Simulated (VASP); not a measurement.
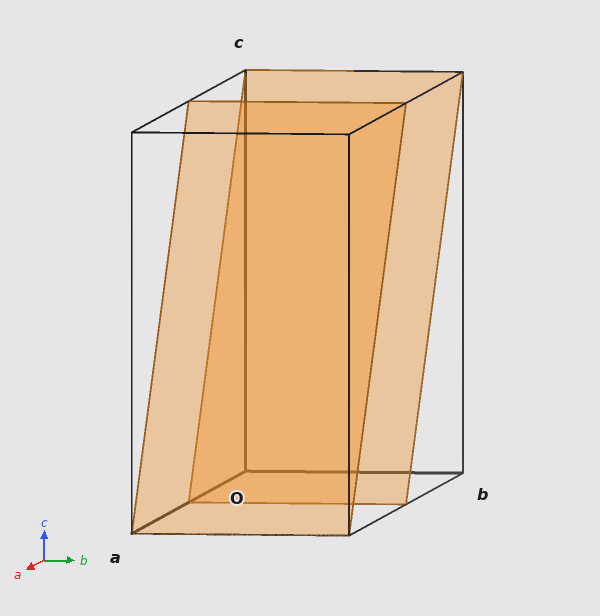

Crystal: BN, the end point of a relaxation with VASP Kohn-Sham DFT of a periodic cell, PBE with D3(BJ), VASP PAW PBE potentials, recommended (VASP 6.6.1). Every member of one family of equally spaced planes, hx + ky + lz = a whole number, that cuts the unit cell is shaded (one member passes through the origin O, touching the cell only at an edge or corner). Geometry calculated from the standardised cell; symmetry tolerance 0.002 Å.

a = 2.427 Å, b = 2.427 Å, c = 4.758 Å, α = 90.00°, β = 90.00°, γ = 120.00°.

Question: What are the Miller indices?

Answer: (2 0 1), in four indices (2 0 −2 1); the opposite sign names the same planes. The member next to the origin meets the axes a at 1/2, b never, c at 1.

Question: What is the spacing?

Answer: d = 1.026 Å.

Question: The space group is P6₃/mmc (No. 194). How many reflections hkl are equivalent to this one (itself included), and does it occur?

Answer: 12 reflections are equivalent in the Laue class 6/mmm. The space group allows the reflection.

The PBE+D3(BJ) cell relaxation behind this (4 atoms in its input) took 54 s (wall time) on one MPI rank of Intel Xeon Platinum 8488C (Sapphire Rapids). Launch command: `mpirun -np 1 vasp_std > vasp.out`. The host was shared with other jobs.

Checking the settings:

There is a fault in the input of the VASP run above. ENCUT = 250 eV lies below the default cutoff (ENMAX) of the N potential. An incomplete basis shows most in the stress, where it acts as a false pressure (Pulay stress), and so also in a relaxed cell. The usual choice for stresses is about 1.3 times the largest ENMAX.

The run was repeated with this line in the INCAR, and nothing else changed:

```
ENCUT = 520
```

|  | first run | second run |
| --- | --- | --- |
| relaxed volume per atom (Å³) | 6.07 | 8.32 |
| relaxed length of the first cell vector (Å) | 2.427 | 2.506 |
| relaxed length of the third cell vector (Å) | 4.758 | 6.124 |
| gap on the k mesh (eV) | 3.79 | 4.16 |

With the change the relaxed volume per atom grows by 2.25 Å³ (37 %) and the gap rises by 0.37 eV. As far as this setting goes, the second run's values are the better ones. But the second run ends far from its input cell, whose plane waves it kept, so it should be relaxed again from there. The other settings and the input cell are as before, and weren't tested.

Both runs used VASP 6.6.1, the later one in a build with local bug fixes that don't change this comparison. The second took 146 s on one core of an Intel Xeon Platinum 8375C, on a shared host.
